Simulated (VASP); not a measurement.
# Geometry relaxation, with input and output: ZnO (part 3 of 4)

Continued. System: ZnO (P6₃mc, 4 atoms in the cell). Method: Kohn-Sham DFT of a periodic cell, PBE, VASP PAW PBE potentials, recommended, no spin polarisation (VASP 6.6.1); cutoff 250 eV, 12×12×6 k-mesh, Gaussian smearing of 0.02 eV. The structure derives from an entry of the Crystallography Open Database.

Geometry of the input (Å; fractional positions):
```
3.0530  0.0000  0.0000
-1.5265  2.6440  -0.0000
0.0000  0.0000  4.8789
Zn 0.3333  0.6667  0.4984
Zn 0.6667  0.3333  0.9984
O  0.6667  0.3333  0.3806
O  0.3333  0.6667  0.8806
```

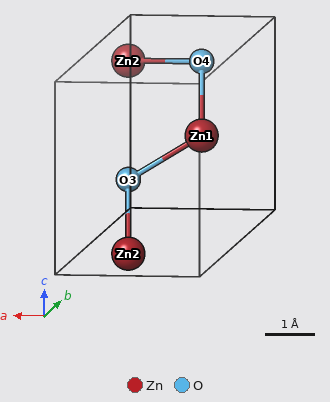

**Figure 1.** The geometry at step 8, counting from 0 (ball-and-stick view of the cell of the calculation, seen at an oblique angle; atoms are numbered from 1 in the order of the input).

Parts of OUTCAR, continued:
```
 -----------------------------------------------------------------------------------
     -0.00000      1.72402      2.37830        -0.000000      0.000000     -0.022914
      1.49305      0.86201      4.76426        -0.000000      0.000000     -0.022914
      1.49305      0.86201      1.81628        -0.000000      0.000000      0.022914
     -0.00000      1.72402      4.20224         0.000000     -0.000000      0.022914
 -----------------------------------------------------------------------------------
    total drift:                                0.000002     -0.000003      0.000597

  FREE ENERGIE OF THE ION-ELECTRON SYSTEM (eV)
  ---------------------------------------------------
  free  energy   TOTEN  =       -17.3396483767 eV

  energy  without entropy=      -17.3396483767  energy(sigma->0) =      -17.33964838

[... ionic steps 4 to 14 ...]

--------------------------------------- Ionic step       15  -------------------------------------------

 number of electron      36.0000133 magnetization

------------------------ aborting loop because EDIFF is reached ----------------------------------------

  FORCE on cell =-STRESS in cart. coord.  units (eV):
  Direction    XX          YY          ZZ          XY          YZ          ZX
  --------------------------------------------------------------------------------------
  -------------------------------------------------------------------------------------
  Total        0.0027487      0.0027487      0.0096292     -0.0000000      0.0000000      0.0000000
  in kB        0.1205736      0.1205736      0.4223963     -0.0000000      0.0000000      0.0000000
  external PRESSURE =       0.2211812 kB  Pullay stress =       0.0000000 kB

 VOLUME and BASIS-vectors are now :
 -----------------------------------------------------------------------------
  energy-cutoff  :      250.00
  volume of cell :       36.52
      direct lattice vectors                 reciprocal lattice vectors
     2.981922045  0.000000000  0.000000000     0.335354173  0.193616822 -0.000000000
    -1.490961022  2.582420241  0.000000000    -0.000000000  0.387233644  0.000000000
     0.000000000 -0.000000000  4.743034375    -0.000000000 -0.000000000  0.210835495

 POSITION                                       TOTAL-FORCE (eV/Angst)
 -----------------------------------------------------------------------------------
     -0.00000      1.72161      2.35896        -0.000000      0.000000      0.001459
      1.49096      0.86081      4.73047         0.000000     -0.000000      0.001459
      1.49096      0.86081      1.81022         0.000000     -0.000000     -0.001459
     -0.00000      1.72161      4.18174        -0.000000      0.000000     -0.001459
 -----------------------------------------------------------------------------------
    total drift:                                0.000001     -0.000006      0.002550

  FREE ENERGIE OF THE ION-ELECTRON SYSTEM (eV)
  ---------------------------------------------------
  free  energy   TOTEN  =       -17.3451824549 eV

  energy  without entropy=      -17.3451824549  energy(sigma->0) =      -17.34518245

--------------------------------------- Ionic step       16  -------------------------------------------

 number of electron      36.0000133 magnetization

------------------------ aborting loop because EDIFF is reached ----------------------------------------

  FORCE on cell =-STRESS in cart. coord.  units (eV):
  Direction    XX          YY          ZZ          XY          YZ          ZX
  --------------------------------------------------------------------------------------
  -------------------------------------------------------------------------------------
  Total        0.0016041      0.0016041      0.0002268     -0.0000000      0.0000000      0.0000000
  in kB        0.0703628      0.0703628      0.0099485     -0.0000000      0.0000000      0.0000000
  external PRESSURE =       0.0502247 kB  Pullay stress =       0.0000000 kB

 VOLUME and BASIS-vectors are now :
 -----------------------------------------------------------------------------
  energy-cutoff  :      250.00
  volume of cell :       36.53
      direct lattice vectors                 reciprocal lattice vectors
     2.981910913  0.000000000  0.000000000     0.335355425  0.193617545 -0.000000000
    -1.490955456  2.582410600 -0.000000000    -0.000000000  0.387235090  0.000000000
     0.000000000 -0.000000000  4.743218428    -0.000000000 -0.000000000  0.210827314

 POSITION                                       TOTAL-FORCE (eV/Angst)
 -----------------------------------------------------------------------------------
     -0.00000      1.72161      2.35905        -0.000000     -0.000000      0.002585
      1.49096      0.86080      4.73066         0.000000     -0.000000      0.002585
      1.49096      0.86080      1.81029        -0.000000      0.000000     -0.002585
     -0.00000      1.72161      4.18190         0.000000      0.000000     -0.002585
 -----------------------------------------------------------------------------------
    total drift:                                0.000001     -0.000006      0.002474

  FREE ENERGIE OF THE ION-ELECTRON SYSTEM (eV)
  ---------------------------------------------------
  free  energy   TOTEN  =       -17.3451826147 eV

  energy  without entropy=      -17.3451826147  energy(sigma->0) =      -17.34518261

--------------------------------------- Ionic step       17  -------------------------------------------

 number of electron      36.0000133 magnetization

 Free energy of the ion-electron system (eV)
  ---------------------------------------------------
  ext. energy  EPLUGINS =         0.00000000
  ---------------------------------------------------
  free energy    TOTEN  =       -17.34518274 eV

  energy without entropy =      -17.34518274  energy(sigma->0) =      -17.34518274

 E-fermi :   4.2486     XC(G=0): -12.3977

 val. band max:        4.1487887037   @ k =   0.0000   0.0000   0.0000
 cond. band min:       5.0736231976   @ k =   0.0000   0.0000   0.0000
 fundamental gap:      0.9248344939
 Fermi energy:         4.2486223620

 k-point     1 :       0.0000    0.0000    0.0000
  band No.  band energies     occupation
      1     -16.9345      2.00000
      2     -15.7256      2.00000
      3      -4.0658      2.00000
      4      -3.4684      2.00000
      5      -3.4684      2.00000
      6      -3.2926      2.00000
      7      -3.1641      2.00000
      8      -3.1641      2.00000
      9      -1.2765      2.00000
     10      -1.2765      2.00000
     11      -0.8784      2.00000
     12      -0.8784      2.00000
     13      -0.4358      2.00000
     14       3.1027      2.00000
     15       3.1027      2.00000
     16       3.7469      2.00000
     17       4.1488      2.00000
     18       4.1488      2.00000
     19       5.0736      0.00000
     20      10.1241      0.00000
     21      13.4114      0.00000
     22      18.1878      0.00000

 k-point     2 :       0.0833   -0.0000    0.0000
  band No.  band energies     occupation
      1     -16.8763      2.00000
      2     -15.7138      2.00000
      3      -3.9904      2.00000
      4      -3.5605      2.00000
      5      -3.4381      2.00000
      6      -3.2569      2.00000
      7      -3.2125      2.00000
      8      -3.1442      2.00000
      9      -1.3104      2.00000
     10      -1.2837      2.00000
     11      -0.8743      2.00000
     12      -0.8617      2.00000
     13      -0.4516      2.00000
     14       2.6785      2.00000
     15       2.8884      2.00000
     16       3.6260      2.00000
     17       3.7338      2.00000
     18       4.0472      2.00000
     19       5.6596      0.00000
     20      10.4948      0.00000
     21      13.4035      0.00000
     22      17.2691      0.00000

 k-point     3 :       0.1667   -0.0000    0.0000
  band No.  band energies     occupation
      1     -16.7037      2.00000
      2     -15.6571      2.00000
      3      -3.8811      2.00000
      4      -3.6717      2.00000
      5      -3.3396      2.00000
      6      -3.3208      2.00000
      7      -3.1121      2.00000
      8      -3.0375      2.00000
      9      -1.3981      2.00000
     10      -1.2865      2.00000
     11      -0.8611      2.00000
     12      -0.8183      2.00000
     13      -0.4561      2.00000
     14       1.8527      2.00000
     15       2.4520      2.00000
     16       2.9470      2.00000
     17       3.5689      2.00000
     18       3.8534      2.00000
     19       6.6573      0.00000
     20      11.3923      0.00000
     21      13.2093      0.00000
     22      15.8404      0.00000

 k-point     4 :       0.2500   -0.0000    0.0000
  band No.  band energies     occupation
      1     -16.4562      2.00000
      2     -15.5756      2.00000
      3      -4.0295      2.00000
      4      -3.5995      2.00000
      5      -3.2948      2.00000
      6      -3.2157      2.00000
      7      -2.9162      2.00000
      8      -2.8456      2.00000
      9      -1.5058      2.00000
     10      -1.2526      2.00000
     11      -0.8425      2.00000
     12      -0.8304      2.00000
     13      -0.3772      2.00000
     14       0.9017      2.00000
     15       1.9448      2.00000
     16       2.1975      2.00000
     17       3.2666      2.00000
     18       3.5453      2.00000
     19       7.7890      0.00000
     20      12.3506      0.00000
     21      12.9009      0.00000
     22      14.6768      0.00000

 k-point     5 :       0.3333   -0.0000    0.0000
  band No.  band energies     occupation
      1     -16.1865      2.00000
      2     -15.5082      2.00000
      3      -4.1826      2.00000
      4      -3.7103      2.00000
      5      -3.1186      2.00000
      6      -3.0937      2.00000
      7      -2.6195      2.00000
      8      -2.6152      2.00000
      9      -1.5409      2.00000
     10      -1.1631      2.00000
     11      -0.9052      2.00000
     12      -0.8235      2.00000
     13      -0.2472      2.00000
     14       0.1417      2.00000
     15       1.3988      2.00000
     16       1.4021      2.00000
     17       2.8684      2.00000
     18       3.1614      2.00000
     19       8.9229      0.00000
     20      12.4769      0.00000
     21      12.6443      0.00000
     22      14.1863      0.00000

 [... the levels of 18 k-points are left out ...]

 k-point    24 :       0.3333   -0.0000    0.1667
  band No.  band energies     occupation
      1     -16.1359      2.00000
      2     -15.5427      2.00000
      3      -4.2397      2.00000
      4      -3.9050      2.00000
      5      -3.0924      2.00000
      6      -3.0577      2.00000
      7      -2.7032      2.00000
      8      -2.6559      2.00000
      9      -1.4308      2.00000
     10      -1.1412      2.00000
     11      -0.8498      2.00000
     12      -0.7761      2.00000
     13      -0.1147      2.00000
     14       0.3193      2.00000
     15       1.3278      2.00000
     16       1.5521      2.00000
     17       2.9139      2.00000
     18       3.0586      2.00000
     19       8.9475      0.00000
     20      11.6963      0.00000
     21      13.3384      0.00000
     22      14.2460      0.00000

 [... further k-points ...]

------------------------ aborting loop because EDIFF is reached ----------------------------------------

  FORCE on cell =-STRESS in cart. coord.  units (eV):
  Direction    XX          YY          ZZ          XY          YZ          ZX
  --------------------------------------------------------------------------------------
  -------------------------------------------------------------------------------------
  Total       -0.0047423     -0.0047423     -0.0019174      0.0000000     -0.0000000      0.0000000
  in kB       -0.2080196     -0.2080196     -0.0841068      0.0000000     -0.0000000      0.0000000
  external PRESSURE =      -0.1667153 kB  Pullay stress =       0.0000000 kB

 VOLUME and BASIS-vectors are now :
 -----------------------------------------------------------------------------
  energy-cutoff  :      250.00
  volume of cell :       36.53
      direct lattice vectors                 reciprocal lattice vectors
     2.981919141  0.000000000  0.000000000     0.335354499  0.193617010 -0.000000000
    -1.490959571  2.582417727 -0.000000000    -0.000000000  0.387234021  0.000000000
     0.000000000 -0.000000000  4.743265438    -0.000000000 -0.000000000  0.210825224

 POSITION                                       TOTAL-FORCE (eV/Angst)
 -----------------------------------------------------------------------------------
     -0.00000      1.72161      2.35910        -0.000000     -0.000000      0.001970
      1.49096      0.86081      4.73073         0.000000     -0.000000      0.001970
      1.49096      0.86081      1.81028        -0.000000      0.000000     -0.001970
     -0.00000      1.72161      4.18191         0.000000     -0.000000     -0.001970
 -----------------------------------------------------------------------------------
    total drift:                                0.000001     -0.000006      0.002463

  FREE ENERGIE OF THE ION-ELECTRON SYSTEM (eV)
  ---------------------------------------------------
  free  energy   TOTEN  =       -17.3451827361 eV

  energy  without entropy=      -17.3451827361  energy(sigma->0) =      -17.34518274

 reached required accuracy - stopping structural energy minimisation
```

CONTCAR:
```
ZnO
   1.00000000000000
     2.9819191414935311    0.0000000000013570    0.0000000000000000
    -1.4909595707944261    2.5824177265544592   -0.0000000000000000
     0.0000000000000000   -0.0000000000000000    4.7432654383801420
  Zn              O
     2     2
Direct
     0.3333333300000021    0.6666666699999979    0.4973572118473767
     0.6666666699999979    0.3333333300000021    0.9973572118473765
     0.6666666699999979    0.3333333300000021    0.3816527881526243
     0.3333333300000021    0.6666666699999979    0.8816527881526245

  0.00000000E+00  0.00000000E+00  0.00000000E+00
  0.00000000E+00  0.00000000E+00  0.00000000E+00
  0.00000000E+00  0.00000000E+00  0.00000000E+00
  0.00000000E+00  0.00000000E+00  0.00000000E+00
```

Trajectory as extended XYZ (Å, eV, eV/Å), 17 frames, from step=0 to step=16:
```
4
Lattice="3.0530 0.0000 0.0000 -1.5265 2.6440 0.0000 0.0000 0.0000 4.8789" Properties=species:S:1:pos:R:3:forces:R:3 step=0 energy=-16.96938
Zn    0.0000    1.7627    2.4317    0.0000   0.0000  -0.0217
Zn    1.5265    0.8813    4.8712    0.0000   0.0000  -0.0217
O     1.5265    0.8813    1.8569    0.0000   0.0000   0.0217
O     0.0000    1.7627    4.2964    0.0000   0.0000   0.0217
4
Lattice="2.6864 0.0000 0.0000 -1.3432 2.3265 0.0000 0.0000 -0.0000 4.2928" Properties=species:S:1:pos:R:3:forces:R:3 step=1 energy=-10.64302
Zn    0.0000    1.5510    2.1387    0.0000   0.0000   0.0616
Zn    1.3432    0.7755    4.2851    0.0000   0.0000   0.0616
O     1.3432    0.7755    1.6348    0.0000   0.0000  -0.0616
O     0.0000    1.5510    3.7812    0.0000   0.0000  -0.0616
4
Lattice="2.9861 0.0000 0.0000 -1.4930 2.5860 0.0000 0.0000 -0.0000 4.7719" Properties=species:S:1:pos:R:3:forces:R:3 step=2 energy=-17.33965
Zn    0.0000    1.7240    2.3783    0.0000   0.0000  -0.0229
Zn    1.4930    0.8620    4.7643    0.0000   0.0000  -0.0229
O     1.4930    0.8620    1.8163    0.0000   0.0000   0.0229
O     0.0000    1.7240    4.2022    0.0000   0.0000   0.0229
4
Lattice="2.9785 0.0000 0.0000 -1.4893 2.5795 0.0000 0.0000 -0.0000 4.7598" Properties=species:S:1:pos:R:3:forces:R:3 step=3 energy=-17.34468
Zn    0.0000    1.7197    2.3722    0.0000   0.0000  -0.0227
Zn    1.4893    0.8598    4.7522    0.0000   0.0000  -0.0227
O     1.4893    0.8598    1.8117    0.0000   0.0000   0.0227
O     0.0000    1.7197    4.1916    0.0000   0.0000   0.0227
4
Lattice="2.9770 0.0000 0.0000 -1.4885 2.5782 0.0000 0.0000 -0.0000 4.7574" Properties=species:S:1:pos:R:3:forces:R:3 step=4 energy=-17.34477
Zn    0.0000    1.7188    2.3711    0.0000   0.0000  -0.0226
Zn    1.4885    0.8594    4.7498    0.0000   0.0000  -0.0226
O     1.4885    0.8594    1.8108    0.0000   0.0000   0.0226
O     0.0000    1.7188    4.1895    0.0000   0.0000   0.0226
4
Lattice="2.9783 0.0000 0.0000 -1.4891 2.5793 0.0000 0.0000 -0.0000 4.7535" Properties=species:S:1:pos:R:3:forces:R:3 step=5 energy=-17.34492
Zn    0.0000    1.7195    2.3681    0.0000   0.0000  -0.0288
Zn    1.4891    0.8598    4.7449    0.0000   0.0000  -0.0288
O     1.4891    0.8598    1.8102    0.0000   0.0000   0.0288
O     0.0000    1.7195    4.1869    0.0000   0.0000   0.0288
4
Lattice="2.9813 0.0000 0.0000 -1.4906 2.5819 0.0000 0.0000 -0.0000 4.7436" Properties=species:S:1:pos:R:3:forces:R:3 step=6 energy=-17.34505
Zn    0.0000    1.7212    2.3610    0.0000   0.0000  -0.0442
Zn    1.4906    0.8606    4.7328    0.0000   0.0000  -0.0442
O     1.4906    0.8606    1.8087    0.0000   0.0000   0.0442
O     0.0000    1.7212    4.1805    0.0000   0.0000   0.0442
4
Lattice="2.9816 0.0000 0.0000 -1.4908 2.5822 0.0000 0.0000 -0.0000 4.7433" Properties=species:S:1:pos:R:3:forces:R:3 step=7 energy=-17.34512
Zn    0.0000    1.7214    2.3603    0.0000   0.0000  -0.0321
Zn    1.4908    0.8607    4.7319    0.0000   0.0000  -0.0321
O     1.4908    0.8607    1.8091    0.0000   0.0000   0.0321
O     0.0000    1.7214    4.1807    0.0000   0.0000   0.0321
4
Lattice="2.9824 0.0000 0.0000 -1.4912 2.5829 0.0000 0.0000 -0.0000 4.7425" Properties=species:S:1:pos:R:3:forces:R:3 step=8 energy=-17.34517
Zn    0.0000    1.7219    2.3586    0.0000   0.0000  -0.0041
Zn    1.4912    0.8610    4.7298    0.0000   0.0000  -0.0041
O     1.4912    0.8610    1.8101    0.0000   0.0000   0.0041
O     0.0000    1.7219    4.1813    0.0000   0.0000   0.0041
4
Lattice="2.9824 0.0000 0.0000 -1.4912 2.5828 0.0000 0.0000 -0.0000 4.7425" Properties=species:S:1:pos:R:3:forces:R:3 step=9 energy=-17.34517
Zn    0.0000    1.7219    2.3586    0.0000   0.0000  -0.0049
Zn    1.4912    0.8609    4.7299    0.0000   0.0000  -0.0049
O     1.4912    0.8609    1.8101    0.0000   0.0000   0.0049
O     0.0000    1.7219    4.1813    0.0000   0.0000   0.0049
4
Lattice="2.9822 0.0000 0.0000 -1.4911 2.5826 0.0000 0.0000 -0.0000 4.7426" Properties=species:S:1:pos:R:3:forces:R:3 step=10 energy=-17.34518
Zn    0.0000    1.7217    2.3587    0.0000   0.0000  -0.0023
Zn    1.4911    0.8609    4.7301    0.0000   0.0000  -0.0023
O     1.4911    0.8609    1.8101    0.0000   0.0000   0.0023
O     0.0000    1.7217    4.1814    0.0000   0.0000   0.0023
4
Lattice="2.9819 0.0000 0.0000 -1.4909 2.5824 0.0000 0.0000 -0.0000 4.7428" Properties=species:S:1:pos:R:3:forces:R:3 step=11 energy=-17.34518
Zn    0.0000    1.7216    2.3588    0.0000   0.0000   0.0006
Zn    1.4909    0.8608    4.7303    0.0000   0.0000   0.0006
O     1.4909    0.8608    1.8101    0.0000   0.0000  -0.0006
O     0.0000    1.7216    4.1815    0.0000   0.0000  -0.0006
4
Lattice="2.9819 0.0000 0.0000 -1.4910 2.5824 0.0000 0.0000 -0.0000 4.7428" Properties=species:S:1:pos:R:3:forces:R:3 step=12 energy=-17.34518
Zn    0.0000    1.7216    2.3588    0.0000   0.0000   0.0003
Zn    1.4910    0.8608    4.7302    0.0000   0.0000   0.0003
O     1.4910    0.8608    1.8101    0.0000   0.0000  -0.0003
O     0.0000    1.7216    4.1815    0.0000   0.0000  -0.0003
4
Lattice="2.9819 0.0000 0.0000 -1.4910 2.5824 0.0000 0.0000 -0.0000 4.7428" Properties=species:S:1:pos:R:3:forces:R:3 step=13 energy=-17.34518
Zn    0.0000    1.7216    2.3588    0.0000   0.0000   0.0000
Zn    1.4910    0.8608    4.7302    0.0000   0.0000   0.0000
O     1.4910    0.8608    1.8101    0.0000   0.0000   0.0000
O     0.0000    1.7216    4.1815    0.0000   0.0000   0.0000
4
Lattice="2.9819 0.0000 0.0000 -1.4910 2.5824 0.0000 0.0000 -0.0000 4.7430" Properties=species:S:1:pos:R:3:forces:R:3 step=14 energy=-17.34518
Zn    0.0000    1.7216    2.3590    0.0000   0.0000   0.0015
Zn    1.4910    0.8608    4.7305    0.0000   0.0000   0.0015
O     1.4910    0.8608    1.8102    0.0000   0.0000  -0.0015
O     0.0000    1.7216    4.1817    0.0000   0.0000  -0.0015
4
Lattice="2.9819 0.0000 0.0000 -1.4910 2.5824 -0.0000 0.0000 -0.0000 4.7432" Properties=species:S:1:pos:R:3:forces:R:3 step=15 energy=-17.34518
Zn    0.0000    1.7216    2.3590    0.0000   0.0000   0.0026
Zn    1.4910    0.8608    4.7307    0.0000   0.0000   0.0026
O     1.4910    0.8608    1.8103    0.0000   0.0000  -0.0026
O     0.0000    1.7216    4.1819    0.0000   0.0000  -0.0026
4
Lattice="2.9819 0.0000 0.0000 -1.4910 2.5824 -0.0000 0.0000 -0.0000 4.7433" Properties=species:S:1:pos:R:3:forces:R:3 step=16 energy=-17.34518
Zn    0.0000    1.7216    2.3591    0.0000   0.0000   0.0020
Zn    1.4910    0.8608    4.7307    0.0000   0.0000   0.0020
O     1.4910    0.8608    1.8103    0.0000   0.0000  -0.0020
O     0.0000    1.7216    4.1819    0.0000   0.0000  -0.0020
```

(Continued in part 4 of 4.)

The PBE cell relaxation behind this (4 atoms in its input) took 50 s (wall time) on 4 MPI ranks of Intel Xeon Platinum 8259CL (Skylake/Cascade Lake). Command: `mpirun -np 4 vasp_std > vasp.out`. The host was shared with other jobs, which can slow a run.

A second look at the settings:

There is a fault in the input of the VASP run above. ENCUT = 250 eV lies below the default cutoff (ENMAX) of the O potential. An incomplete basis shows most in the stress, where it acts as a false pressure (Pulay stress), and so also in a relaxed cell. The usual choice for stresses is about 1.3 times the largest ENMAX.

So the calculation was run again with this line in the INCAR, all else as before:

```
ENCUT = 520
```

|  | first run | second run |
| --- | --- | --- |
| relaxed volume per atom (Å³) | 9.13 | 12.31 |
| relaxed length of the first cell vector (Å) | 2.982 | 3.279 |
| relaxed length of the third cell vector (Å) | 4.743 | 5.286 |
| gap on the k mesh (eV) | 0.92 | 0.73 |

With the change the relaxed volume per atom grows by 3.18 Å³ (35 %) and the gap falls by 0.19 eV. As far as this setting goes, the second run's values are the better ones. But the second run ends far from its input cell, whose plane waves it kept, so it should be relaxed again from there. The other settings and the input cell are as before, and weren't tested.

Both runs used VASP 6.6.1, the later one in a build with local bug fixes that don't change this comparison. The second took 169 s on one core of an Intel Xeon 6975P-C, on a shared host.
